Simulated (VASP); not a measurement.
## Be₃CdTe₄: geometry relaxation (part 4 of 4)

Continued. System: Be₃CdTe₄ (P1, 8 atoms in the cell). Method: Kohn-Sham DFT of a periodic cell, PBE, VASP PAW PBE potentials, recommended, no spin polarisation (VASP 6.6.1); cutoff 520 eV, 4×4×2 k-mesh, Gaussian smearing of 0.05 eV. The structure was built on a prototype by a generator; it need not be a known phase.

Geometry of the input (Å; fractional positions):
```
4.1327  -0.0257  -0.0256
-0.0257  4.0854  0.0542
-0.0747  0.1584  12.1870
Be 0.9727  0.9936  0.5147
Be 0.4859  0.5050  0.7294
Be 0.5006  0.5241  0.2774
Cd 0.9820  0.0028  0.9896
Te 0.0144  0.4795  0.6155
Te 0.4920  0.9746  0.3792
Te 0.5337  0.0166  0.8371
Te 0.9957  0.4833  0.1505
```

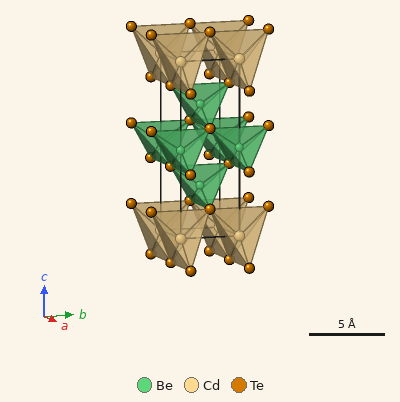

*The geometry at step 16, counting from 0 (polyhedral view of the cell of the calculation, seen slightly off an axis; polyhedra are completed across the faces of the cell).*

### Trajectory as extended XYZ, continued
```
8
Lattice="4.1435 -0.0028 -0.0029 -0.0009 4.1460 -0.0051 -0.0050 -0.0086 12.0109" Properties=species:S:1:pos:R:3:forces:R:3 step=13 energy=-27.23618
Be    4.1101    4.1198    5.9808    0.0396  -0.0029   0.0255
Be    2.0564    2.0700    8.7503    0.0143  -0.0237  -0.0118
Be    2.0560    2.0554    3.2340   -0.0233  -0.0263   0.0032
Cd    0.0023    4.1209   12.0010   -0.0112   0.0157   0.0001
Te    4.1282    2.0494    7.3612   -0.0086   0.0264   0.0066
Te    2.0439    4.1239    4.6095    0.0065   0.0248   0.0220
Te    2.0720   -0.0037   10.0973   -0.0339  -0.0222  -0.0033
Te    4.1260    2.0562    1.8953    0.0166   0.0082  -0.0423
8
Lattice="4.1492 -0.0033 -0.0013 -0.0014 4.1493 -0.0023 -0.0003 -0.0004 12.0089" Properties=species:S:1:pos:R:3:forces:R:3 step=14 energy=-27.23687
Be    4.1219    4.1277    5.9850    0.0184   0.0120   0.0188
Be    2.0627    2.0751    8.7503    0.0016  -0.0195  -0.0071
Be    2.0571    2.0564    3.2357   -0.0061  -0.0011  -0.0015
Cd    0.0046    4.1346   12.0036   -0.0151   0.0183  -0.0288
Te    4.1360    2.0584    7.3624   -0.0017   0.0027   0.0096
Te    2.0499    4.1322    4.6135    0.0132  -0.0023   0.0035
Te    2.0763   -0.0003   10.0965   -0.0132  -0.0151   0.0070
Te    4.1334    2.0585    1.8955    0.0029   0.0050  -0.0015
8
Lattice="4.1499 -0.0034 -0.0010 -0.0015 4.1497 -0.0019 0.0002 0.0006 12.0087" Properties=species:S:1:pos:R:3:forces:R:3 step=15 energy=-27.23688
Be    4.1234    4.1287    5.9856    0.0167   0.0142   0.0168
Be    2.0635    2.0758    8.7503    0.0006  -0.0185  -0.0080
Be    2.0573    2.0566    3.2360   -0.0037   0.0025  -0.0032
Cd    0.0049    4.1363   12.0040   -0.0152   0.0170  -0.0343
Te    4.1370    2.0596    7.3626   -0.0005   0.0018   0.0123
Te    2.0507    4.1333    4.6140    0.0131  -0.0069   0.0019
Te    2.0769    0.0001   10.0964   -0.0108  -0.0121   0.0142
Te    4.1344    2.0588    1.8956   -0.0003   0.0020   0.0002
8
Lattice="4.1478 -0.0034 -0.0003 -0.0015 4.1491 -0.0012 0.0023 0.0027 11.9909" Properties=species:S:1:pos:R:3:forces:R:3 step=16 energy=-27.23724
Be    4.1254    4.1307    5.9799    0.0086   0.0161   0.0098
Be    2.0641    2.0746    8.7371   -0.0031  -0.0121   0.0069
Be    2.0554    2.0560    3.2316    0.0084   0.0107  -0.0016
Cd    0.0050    4.1401   11.9848   -0.0146   0.0030   0.0024
Te    4.1359    2.0618    7.3535    0.0064  -0.0014   0.0052
Te    2.0523    4.1337    4.6089    0.0148  -0.0072   0.0059
Te    2.0742    4.1486   10.0818   -0.0088  -0.0188  -0.0367
Te    4.1331    2.0589    1.8929   -0.0118   0.0097   0.0080
8
Lattice="4.1479 -0.0034 -0.0004 -0.0015 4.1491 -0.0012 0.0022 0.0026 11.9917" Properties=species:S:1:pos:R:3:forces:R:3 step=17 energy=-27.23724
Be    4.1253    4.1306    5.9801    0.0093   0.0153   0.0107
Be    2.0641    2.0746    8.7377   -0.0025  -0.0131   0.0069
Be    2.0555    2.0561    3.2318    0.0082   0.0097  -0.0010
Cd    0.0050    4.1399   11.9856   -0.0171   0.0061  -0.0022
Te    4.1359    2.0617    7.3539    0.0079   0.0022   0.0090
Te    2.0522    4.1336    4.6091    0.0139  -0.0090   0.0030
Te    2.0742    4.1487   10.0824   -0.0086  -0.0196  -0.0352
Te    4.1331    2.0589    1.8930   -0.0110   0.0084   0.0089
8
Lattice="4.1477 -0.0034 -0.0013 -0.0015 4.1493 -0.0022 -0.0003 -0.0003 11.9891" Properties=species:S:1:pos:R:3:forces:R:3 step=18 energy=-27.23754
Be    4.1268    4.1316    5.9790    0.0064   0.0102   0.0006
Be    2.0621    2.0698    8.7347   -0.0015  -0.0129   0.0041
Be    2.0544    2.0556    3.2300    0.0104   0.0065   0.0012
Cd   -0.0004    4.1393   11.9804    0.0001  -0.0053   0.0071
Te    4.1346    2.0610    7.3523    0.0017  -0.0080  -0.0083
Te    2.0535    4.1322    4.6074    0.0063   0.0010  -0.0012
Te    2.0700    4.1432   10.0769   -0.0130  -0.0061  -0.0031
Te    4.1320    2.0593    1.8912   -0.0104   0.0145  -0.0003
```

### Summary

```tsv
quantity	value
outcome	converged
space group (tolerance 0.01 Å)	P1 (1)
electrons treated	42
free energy	−27.2375 eV
gap on the k-point mesh	1.81 eV
pressure	0.02 GPa
final volume	206.33 Å³
largest force (length of the vector) at the end	0.018 eV/Å
final cell	a = 4.148 Å, b = 4.149 Å, c = 11.989 Å, α = 90.03°, β = 90.02°, γ = 90.07°
hardware	1 thread of Intel Xeon @ 2.90GHz (Ice Lake), 360 GiB of memory available, shared host
wall time	12 min
peak memory	0.24 GiB
```

Refining the calculation:

The output of the VASP run above holds a warning:

```
You have a (more or less) 'small supercell' and for smaller cells
it is recommended to use the reciprocal-space projection scheme!
The real-space optimization is not efficient for small cells and it
is also less accurate ...
Therefore, set LREAL=.FALSE. in the INCAR file.
```

LREAL = Auto evaluates the projectors on a real-space grid. That approximation is meant to save time in large cells, and LREAL = .FALSE. avoids its error.

The run was repeated with this line in the INCAR, all else as before:

```
LREAL = .FALSE.
```

The warning no longer appears.

|  | first run | second run |
| --- | --- | --- |
| energy per atom, σ → 0 (eV) | -3.4047 | -3.4042 |
| relaxed volume per atom (Å³) | 25.79 | 25.85 |
| relaxed length of the first cell vector (Å) | 4.148 | 4.149 |
| relaxed length of the second cell vector (Å) | 4.149 | 4.150 |
| relaxed length of the third cell vector (Å) | 11.989 | 12.009 |
| gap on the k mesh (eV) | 1.81 | 1.82 |

Here the values hardly move, which could only be known by checking.

Both runs used VASP 6.6.1, the later one in a build with local bug fixes. The second took 292 s on one core of an Intel Xeon 6975P-C, on a shared host.

The run was launched with:

```sh
cat potpaw_PBE.64/Be/POTCAR potpaw_PBE.64/Cd/POTCAR potpaw_PBE.64/Te/POTCAR > POTCAR
mpirun -np 1 vasp_std > vasp.out
```
